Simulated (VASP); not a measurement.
# Born-charge calculation of SiC (part 2 of 2)

SiC (4 atoms in the cell); Kohn-Sham DFT of a periodic cell, PBE, VASP PAW PBE potentials, recommended, no spin polarisation (VASP 6.6.1); cutoff 250 eV, 12×12×6 k-mesh, Gaussian smearing of 0.02 eV. The structure derives from an entry of the Crystallography Open Database.

Geometry of the input (Å; fractional positions):
```
3.0212  0.0000  0.0000
-1.5106  2.6165  -0.0000
0.0000  0.0000  4.9574
Si 0.3333  0.6667  0.0047
Si 0.6667  0.3333  0.5047
C  0.3333  0.6667  0.3803
C  0.6667  0.3333  0.8803
```

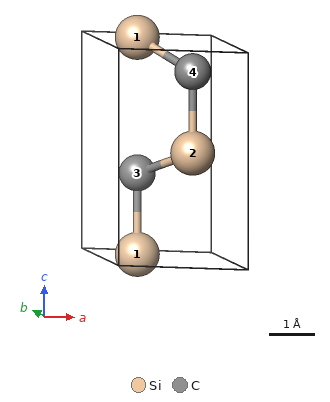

*The structure (ball-and-stick view of the cell of the calculation, seen slightly off an axis; atoms are numbered from 1 in the order of the input). An atom can appear more than once, as a periodic image.*

**Parts of OUTCAR, continued**
```
 -----------------------------------------------------------------------------------
     -0.00000      1.74431      0.02328        -0.000000      0.000000     -0.000103
      1.51061      0.87215      2.50201         0.000000     -0.000000     -0.000103
     -0.00000      1.74431      1.88533        -0.000000      0.000000      0.000103
      1.51061      0.87215      4.36406        -0.000000     -0.000000      0.000103
 -----------------------------------------------------------------------------------
    total drift:                               -0.000004      0.000002      0.000209

  FREE ENERGIE OF THE ION-ELECTRON SYSTEM (eV)
  ---------------------------------------------------
  free  energy   TOTEN  =       -29.9677916934 eV

  energy  without entropy=      -29.9677916934  energy(sigma->0) =      -29.96779169

 HEAD OF MICROSCOPIC STATIC DIELECTRIC TENSOR (INDEPENDENT PARTICLE, excluding Hartree and local field effects)
 ------------------------------------------------------
           7.106945     0.000000    -0.000000
           0.000000     7.106945     0.000000
           0.000000     0.000000     7.468136
 ------------------------------------------------------

 Free energy of the ion-electron system (eV)
  ---------------------------------------------------
  ---------------------------------------------------
  free energy    TOTEN  =        -0.68222071 eV

  energy without entropy =       -0.68222071

------------------------ aborting loop because EDIFF is reached ----------------------------------------

--------------------------------------- Ionic step        2  -------------------------------------------

------------------------ aborting loop because EDIFF is reached ----------------------------------------

--------------------------------------- Ionic step        3  -------------------------------------------

------------------------ aborting loop because EDIFF is reached ----------------------------------------

 PIEZOELECTRIC TENSOR FIELD DIRECTION 3  (e Angst)
 -----------------------------------------------------------------------------
     1.13831  0.00000 -0.00000           (  0.06207  0.00000 -0.00000)
     0.00000  1.13831  0.00000           (  0.00000  0.06207  0.00000)
     0.00000  0.00000 -1.92779           (  0.00000  0.00000 -0.11906)

 PIEZOELECTRIC TENSOR FIELD DIRECTION 3  (C/m^2)
 -----------------------------------------------------------------------------
     0.46539  0.00000 -0.00000
     0.00000  0.46539  0.00000
     0.00000  0.00000 -0.78816

[... ionic steps 4 to 9 ...]

--------------------------------------- Ionic step       10  -------------------------------------------

------------------------ aborting loop because EDIFF is reached ----------------------------------------

[... ionic steps 11 to 11 ...]

--------------------------------------- Ionic step       12  -------------------------------------------

 Free energy of the ion-electron system (eV)
  ---------------------------------------------------
  ---------------------------------------------------
  free energy    TOTEN  =        -0.13060266 eV

  energy without entropy =       -0.13060266

------------------------ aborting loop because EDIFF is reached ----------------------------------------

 INTERNAL STRAIN TENSOR  FOR ION    3  DIRECTION 3   (eV/Angst):
 -----------------------------------------------------------------------------
     7.44603  0.00000 -0.00000
     0.00000  7.44603  0.00000
     0.00000 -0.00000-14.49226

 MACROSCOPIC STATIC DIELECTRIC TENSOR (including local field effects in DFT)
 ------------------------------------------------------
           6.864895     0.000000     0.000000
           0.000000     6.864895     0.000000
           0.000000     0.000000     7.238488
 ------------------------------------------------------

 PIEZOELECTRIC TENSOR (including local field effects)  for field in x, y, z        (e  Angst)
          XX          YY          ZZ          XY          YZ          ZX
  --------------------------------------------------------------------------------
  x     0.00000     0.00000     0.00000    -0.00000     0.00000     1.48210
  y     0.00000     0.00000    -0.00000     0.00000     1.48210     0.00000
  z     1.13831     1.13831    -1.92779     0.00000     0.00000     0.00000

 PIEZOELECTRIC TENSOR (including local field effects)  for field in x, y, z        (C/m^2)
          XX          YY          ZZ          XY          YZ          ZX
  --------------------------------------------------------------------------------
  x     0.00000     0.00000     0.00000    -0.00000     0.00000     0.60595
  y     0.00000     0.00000    -0.00000     0.00000     0.60595     0.00000
  z     0.46539     0.46539    -0.78816     0.00000     0.00000     0.00000

 BORN EFFECTIVE CHARGES (including local field effects) (in |e|, cummulative output)
 ---------------------------------------------------------------------------------
 ion    1
    1     2.66510     0.00000     0.00000
    2     0.00000     2.66510    -0.00000
    3     0.00000     0.00000     2.86594
 ion    2
    1     2.66510     0.00000    -0.00000
    2     0.00000     2.66510     0.00000
    3     0.00000     0.00000     2.86594
 ion    3
    1    -2.66510    -0.00000    -0.00000
    2    -0.00000    -2.66510     0.00000
    3     0.00000    -0.00000    -2.86594
 ion    4
    1    -2.66510    -0.00000     0.00000
    2    -0.00000    -2.66510     0.00000
    3     0.00000     0.00000    -2.86594

 INTERNAL STRAIN TENSOR FOR ION    4 for displacements in x,y,z  (eV/Angst):
          X           Y           Z          XY          YZ          ZX
  --------------------------------------------------------------------------------
  x     0.00000    -0.00000    -0.00000    13.09962     0.00000     8.12438
  y    13.09962   -13.09962    -0.00000    -0.00000     8.28400     0.00000
  z     7.44603     7.44603   -14.49226     0.00000     0.00000     0.00000

 SECOND DERIVATIVES (NOT SYMMETRIZED)
 ------------------------------------
               1X          1Y          1Z          2X          2Y          2Z          3X          3Y          3Z          4X          4Y          4Z
  1X   -23.445812   -0.000000    0.000000    0.687353    0.000000   -0.000000    2.025210    0.000000   -0.000000   20.733248    0.000000    0.000000
  1Y    -0.000000  -23.445812   -0.000000    0.000000    0.687353    0.000000    0.000000    2.025210    0.000000    0.000000   20.733248    0.000000
  1Z     0.000000   -0.000000  -30.883976    0.000000    0.000000    9.696607    0.000000    0.000000   11.570297    0.000000    0.000000    9.617072
  2X     0.687353    0.000000   -0.000000  -23.445812   -0.000000    0.000000   20.733248    0.000000    0.000000    2.025210    0.000000    0.000000
  2Y     0.000000    0.687353    0.000000   -0.000000  -23.445812    0.000000    0.000000   20.733248    0.000000    0.000000    2.025210   -0.000000
  2Z    -0.000000    0.000000    9.696607    0.000000    0.000000  -30.883976   -0.000000    0.000000    9.617072    0.000000   -0.000000   11.570297
  3X     2.023821    0.000000    0.000000   20.732776    0.000000    0.000000  -22.655284   -0.000000    0.000000   -0.101313   -0.000000    0.000000
  3Y     0.000000    2.023821    0.000000    0.000000   20.732776    0.000000   -0.000000  -22.655284    0.000000   -0.000000   -0.101313    0.000000
  3Z     0.000000    0.000000   11.518699    0.000000    0.000000    9.666240    0.000000    0.000000  -27.360654   -0.000000    0.000000    6.175715
  4X    20.732776    0.000000   -0.000000    2.023821    0.000000   -0.000000   -0.101313   -0.000000    0.000000  -22.655284   -0.000000   -0.000000
  4Y     0.000000   20.732776   -0.000000    0.000000    2.023821   -0.000000   -0.000000   -0.101313    0.000000   -0.000000  -22.655284   -0.000000
  4Z    -0.000000    0.000000    9.666240   -0.000000   -0.000000   11.518699    0.000000    0.000000    6.175715    0.000000    0.000000  -27.360654

 Eigenvectors and eigenvalues of the dynamical matrix
 ----------------------------------------------------

   1 f  =   26.159793 THz   164.366826 2PiTHz  872.596763 cm-1   108.188161 meV
             X         Y         Z           dx          dy          dz
     -0.000000  1.744306  0.023283     0.000000   -0.000000    0.053903
      1.510613  0.872153  2.502007     0.000000   -0.000000   -0.053903
     -0.000000  1.744306  1.885334    -0.000000    0.000000   -0.705049
      1.510613  0.872153  4.364058    -0.000000    0.000000    0.705049

   2 f  =   25.711856 THz   161.552358 2PiTHz  857.655210 cm-1   106.335646 meV
             X         Y         Z           dx          dy          dz
     -0.000000  1.744306  0.023283    -0.386991   -0.004941   -0.000000
      1.510613  0.872153  2.502007    -0.386991   -0.004941   -0.000000
     -0.000000  1.744306  1.885334     0.591740    0.007556   -0.000000
      1.510613  0.872153  4.364058     0.591740    0.007556    0.000000

   3 f  =   25.711856 THz   161.552358 2PiTHz  857.655209 cm-1   106.335646 meV
             X         Y         Z           dx          dy          dz
     -0.000000  1.744306  0.023283    -0.004941    0.386991   -0.000000
      1.510613  0.872153  2.502007    -0.004941    0.386991    0.000000
     -0.000000  1.744306  1.885334     0.007556   -0.591740   -0.000000
      1.510613  0.872153  4.364058     0.007556   -0.591740    0.000000

   4 f  =   24.808215 THz   155.874615 2PiTHz  827.512996 cm-1   102.598489 meV
             X         Y         Z           dx          dy          dz
     -0.000000  1.744306  0.023283     0.000000   -0.000000    0.387027
      1.510613  0.872153  2.502007    -0.000000    0.000000    0.387027
     -0.000000  1.744306  1.885334     0.000000   -0.000000   -0.591785
      1.510613  0.872153  4.364058    -0.000000    0.000000   -0.591785

   5 f  =   24.754754 THz   155.538709 2PiTHz  825.729726 cm-1   102.377392 meV
             X         Y         Z           dx          dy          dz
     -0.000000  1.744306  0.023283    -0.371734   -0.004747    0.000000
      1.510613  0.872153  2.502007     0.371734    0.004747    0.000000
     -0.000000  1.744306  1.885334    -0.601442   -0.007680   -0.000000
      1.510613  0.872153  4.364058     0.601442    0.007680   -0.000000

   6 f  =   24.754754 THz   155.538709 2PiTHz  825.729725 cm-1   102.377392 meV
             X         Y         Z           dx          dy          dz
     -0.000000  1.744306  0.023283    -0.004747    0.371734    0.000000
      1.510613  0.872153  2.502007     0.004747   -0.371734    0.000000
     -0.000000  1.744306  1.885334    -0.007680    0.601442   -0.000000
      1.510613  0.872153  4.364058     0.007680   -0.601442   -0.000000

   7 f  =   18.740407 THz   117.749450 2PiTHz  625.112692 cm-1    77.504061 meV
             X         Y         Z           dx          dy          dz
     -0.000000  1.744306  0.023283     0.000000    0.000000    0.705049
      1.510613  0.872153  2.502007    -0.000000   -0.000000   -0.705049
     -0.000000  1.744306  1.885334     0.000000    0.000000    0.053903
      1.510613  0.872153  4.364058    -0.000000   -0.000000   -0.053903

   8 f  =    7.492767 THz    47.078443 2PiTHz  249.931803 cm-1    30.987580 meV
             X         Y         Z           dx          dy          dz
     -0.000000  1.744306  0.023283     0.601442    0.007679    0.000000
      1.510613  0.872153  2.502007    -0.601442   -0.007679   -0.000000
     -0.000000  1.744306  1.885334    -0.371734   -0.004746    0.000000
      1.510613  0.872153  4.364058     0.371734    0.004746    0.000000

   9 f  =    7.492767 THz    47.078443 2PiTHz  249.931803 cm-1    30.987580 meV
             X         Y         Z           dx          dy          dz
     -0.000000  1.744306  0.023283     0.007679   -0.601442    0.000000
      1.510613  0.872153  2.502007    -0.007679    0.601442    0.000000
     -0.000000  1.744306  1.885334    -0.004746    0.371734    0.000000
      1.510613  0.872153  4.364058     0.004746   -0.371734    0.000000

  10 f/i=    0.000482 THz     0.003027 2PiTHz    0.016071 cm-1     0.001993 meV
             X         Y         Z           dx          dy          dz
     -0.000000  1.744306  0.023283     0.118106    0.579883   -0.000000
      1.510613  0.872153  2.502007     0.118106    0.579883   -0.000000
     -0.000000  1.744306  1.885334     0.077240    0.379237   -0.000000
      1.510613  0.872153  4.364058     0.077240    0.379237   -0.000000

  11 f/i=    0.000482 THz     0.003027 2PiTHz    0.016071 cm-1     0.001993 meV
             X         Y         Z           dx          dy          dz
     -0.000000  1.744306  0.023283    -0.579883    0.118106   -0.000000
      1.510613  0.872153  2.502007    -0.579883    0.118106   -0.000000
     -0.000000  1.744306  1.885334    -0.379237    0.077240   -0.000000
      1.510613  0.872153  4.364058    -0.379237    0.077240   -0.000000

  12 f/i=    0.000652 THz     0.004094 2PiTHz    0.021735 cm-1     0.002695 meV
             X         Y         Z           dx          dy          dz
     -0.000000  1.744306  0.023283     0.000000    0.000000    0.591785
      1.510613  0.872153  2.502007     0.000000    0.000000    0.591785
     -0.000000  1.744306  1.885334     0.000000    0.000000    0.387027
      1.510613  0.872153  4.364058     0.000000    0.000000    0.387027

--------------------------------------------------------------------------------------------------------

 MACROSCOPIC STATIC DIELECTRIC TENSOR IONIC CONTRIBUTION
 ------------------------------------------------------
           2.882330     0.000000     0.000000
           0.000000     2.882330     0.000000
           0.000000     0.000000     3.580337
 ------------------------------------------------------

 ELASTIC MODULI CONTR FROM IONIC RELAXATION (kBar)
 Direction    XX          YY          ZZ          XY          YZ          ZX
 --------------------------------------------------------------------------------
 XX        -836.4935    408.0347    417.1230     -0.0000      0.0000      0.0000
 YY         408.0347   -836.4935    417.1230     -0.0000     -0.0000     -0.0000
 ZZ         417.1230    417.1230   -812.1744      0.0000      0.0000      0.0000
 XY          -0.0000     -0.0000      0.0000   -622.2641      0.0000     -0.0000
 YZ           0.0000     -0.0000      0.0000      0.0000   -223.0774     -0.0000
 ZX           0.0000     -0.0000      0.0000     -0.0000     -0.0000   -235.0541
 --------------------------------------------------------------------------------

 PIEZOELECTRIC TENSOR IONIC CONTR  for field in x, y, z        (C/m^2)
          XX          YY          ZZ          XY          YZ          ZX
  --------------------------------------------------------------------------------
  x     0.00000    -0.00000     0.00000     0.00000    -0.00000    -0.77451
  y     0.00000    -0.00000     0.00000     0.00000    -0.75452    -0.00000
  z    -0.82409    -0.82409     1.60457    -0.00000    -0.00000    -0.00000
```

**CONTCAR**
```
SiC
   1.00000000000000
     3.0212264934999999    0.0000000000000000    0.0000000000000000
    -1.5106132467000000    2.6164588919999998    0.0000000000000000
     0.0000000000000000    0.0000000000000000    4.9574479375999996
  Si              C
     2     2
Direct
     0.3333333300000021    0.6666666699999979    0.0046966385994835
     0.6666666699999979    0.3333333300000021    0.5046966385994835
     0.3333333300000021    0.6666666699999979    0.3803033614005145
     0.6666666699999979    0.3333333300000021    0.8803033614005145

  0.00000000E+00  0.00000000E+00  0.00000000E+00
  0.00000000E+00  0.00000000E+00  0.00000000E+00
  0.00000000E+00  0.00000000E+00  0.00000000E+00
  0.00000000E+00  0.00000000E+00  0.00000000E+00
```

**Summary**

| quantity | value |
| --- | --- |
| outcome | converged |
| space group (tolerance 0.01 Å) | P6₃mc (186) |
| electrons treated | 16 |
| gap on the k-point mesh | 2.13 eV |
| ε∞ (xx, yy, zz) | 6.86, 6.86, 7.24 |
| hardware | 4 threads of AMD EPYC (Zen 3), 1656 GiB of memory available, shared host |
| wall time | 90 s (CPU time 6 min) |
| peak memory | 0.26 GiB |

Refining the calculation:

There is a fault in the input of the VASP run above. ENCUT = 250 eV lies below the default cutoff (ENMAX) of the C potential. An incomplete basis shows most in the stress, where it acts as a false pressure (Pulay stress), and so also in a relaxed cell. The usual choice for stresses is about 1.3 times the largest ENMAX.

The run was repeated with this line in the INCAR, all else as before:

```
ENCUT = 520
```

|  | first run | second run |
| --- | --- | --- |
| gap on the k mesh (eV) | 2.13 | 2.17 |
| electronic dielectric constant, mean of the diagonal | 6.99 | 6.91 |
| largest Born charge in size, mean of the diagonal (e) | 2.73 | 2.77 |
| lowest mode of the calculated cell (cm⁻¹) | 0 | 0 |
| highest mode of the calculated cell (cm⁻¹) | 873 | 885 |

With the change the largest Born charge rises by 0.04 e and the highest mode rises by 12 cm⁻¹ (1.4 %). As far as this setting goes, the second run's values are the better ones. The other settings and the input cell are as before, and weren't tested.

Both runs used VASP 6.6.1, the later one in a build with local bug fixes that don't change this comparison. The second took 8.0 min on one core of an Intel Xeon 6975P-C, on a shared host.

Command line:

```sh
cat potpaw_PBE.64/Si/POTCAR potpaw_PBE.64/C/POTCAR > POTCAR
mpirun -np 4 vasp_std > vasp.out
```
